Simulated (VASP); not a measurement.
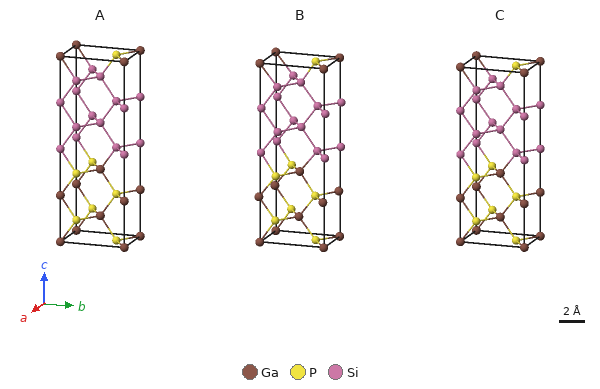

3 geometries from one relaxation of an interface cell of composition GaSi2P, in shuffled order. Style: ball-and-stick. Shown: the cell of the calculation, slightly off an axis.

The run lets the atoms and part of the cell move.

Level of theory: Kohn-Sham DFT of a periodic cell, LDA, VASP PAW LDA potentials, recommended in VASP. Settings: plane-wave cutoff 220 eV; k-point mesh 3 × 2 × 1; occupations gaussian; smearing width 0.05 eV; no spin polarisation.

Put them in the order of the run, from the start to the converged end.

Answer. A, C, B. They are steps 0, 1, 26, at +0.479 eV per cell of the calculation, +0.317 eV per cell of the calculation relative to the last. The energy falls by 0.479 eV per cell of the calculation in 26 geometry steps. The largest force component goes from 0.54 to 0.011 eV/Å. Pressure: −9.66 GPa at the start and −5.03 GPa at the end. The largest moves relative to the cell, 0.13 Å, are those of Ga atoms. By element the largest moves are Ga 0.13 Å, Si 0.12 Å, P 0.09 Å. Cell: a unchanged at 3.852 Å, b unchanged at 5.448 Å, c 15.408 → 14.832 Å (−3.7 %). Volume −3.7 %. Among the contacts that change: P–Si 2.361 → 2.245 Å, Ga–P 2.361 → 2.314 Å, Si–Si 2.356 → 2.320 Å, Ga–P 2.359 → 2.339 Å. Bond angles that change, for instance: P–Ga–P 109.6° → 104.8°, Ga–Si–Si 109.4° → 104.8°, Si–Si–Si 109.4° → 105.2°.

Time and hardware: the LDA cell relaxation behind this (16 atoms in its input) took 61 s of wall time on 8 MPI ranks of Intel Xeon Platinum 8559C (Emerald Rapids). The command was `mpirun -np 8 vasp_std > vasp.out`. The host was shared with other jobs.

Checking the settings:

A setting needs another look in the VASP run above. ENCUT = 220 eV lies below the default cutoff (ENMAX) of the Ga_d potential. An incomplete basis shows most in the stress, where it acts as a false pressure (Pulay stress), and so also in a relaxed cell. The usual choice for stresses is about 1.3 times the largest ENMAX.

So the calculation was run again with this line in the INCAR, and nothing else changed:

```
ENCUT = 380
```

|  | first run | second run |
| --- | --- | --- |
| relaxed volume per atom (Å³) | 19.45 | 19.99 |
| relaxed length of the third cell vector (Å) | 14.832 | 15.244 |
| gap on the k mesh (eV) | 0.38 | 0.71 |

With the change the gap rises by 0.33 eV and the relaxed volume per atom grows by 0.54 Å³ (2.8 %). As far as this setting goes, the second run's values are the better ones. The other settings and the input cell are as before, and weren't tested. Both runs hold part of the cell fixed (LATTICE_CONSTRAINTS).

Both runs used VASP 6.6.1, the later one in a build with local bug fixes that don't change this comparison. The second took 20 min on one core of an Intel Xeon Platinum 8375C, on a shared host.
